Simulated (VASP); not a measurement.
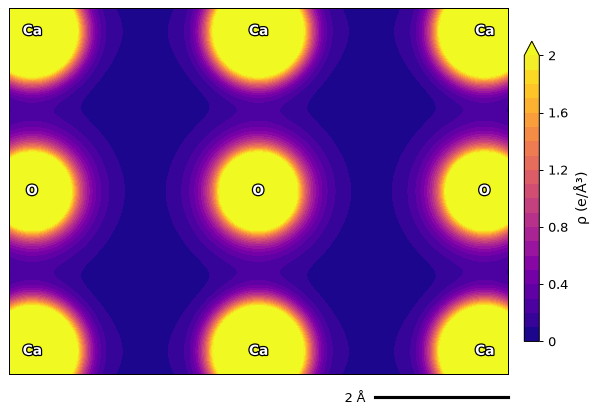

The picture shows: CaO (slab). Valence charge density (pseudo) on the (001) plane of the calculation cell.

Theory: VASP 6.6.1, Kohn-Sham DFT of a periodic cell, PBE, VASP PAW PBE potentials, recommended.

In a PAW calculation such maps are meaningful between the atoms, not at the nuclei.

Interpret the plot.

The section cuts through Ca and O sites.
Ca–O (2.42 Å): ρ at the midpoint is about 0.24 e/Å³.
Between the atoms the lowest density in this plane is 0.04 e/Å³.

Does the calculation give a band gap?

It is gapped, with a Kohn–Sham gap of 1.5 eV on the k-point mesh, an upper bound to the gap of this method.

The VASP run behind this took 41 s of wall time on 4 MPI ranks of Intel Xeon Platinum 8488C (Sapphire Rapids). The command was `mpirun -np 4 vasp_std > vasp.out`. The host was shared with other jobs.

Follow-up:

There is a warning in the output of the VASP run above:

```
The minimum charge density times volume of the cell along the axis
of the dipole correction is larger 1E-1, which could mean that your
workfunction is not accurate as there is no field free region in
your cell. Please consider either increasing the size of your cell
along the dipole correction (vacuum dimension) or perhaps
increasing the precision of your calculation.
```

The vacuum is too thin. The density hasn't died away where the dipole correction puts its step in the potential, so the correction isn't reliable.

The run was repeated with 8 Å more vacuum around the slab, and nothing else changed.

The warning no longer appears.

|  | first run | second run |
| --- | --- | --- |
| gap on the k mesh (eV) | 1.47 | 1.98 |
| energy per atom, σ → 0 (eV) | -6.0868 | -6.0930 |
| largest force on an atom (eV/Å) | 0.009 | 0.042 |

With the change the gap rises by 0.51 eV and the energy per atom falls by 0.0062 eV. As far as this setting goes, the second run's values are the better ones. The other settings are as before, and weren't tested. A separate warning, that VASP found no points to average the vacuum level over, does appear in the second run's output, so the level should be checked against the potential.

Both runs used VASP 6.6.1, the later one in a build with local bug fixes that don't change this comparison. The second took 5.3 min on one core of an Intel Xeon 6975P-C, on a shared host.
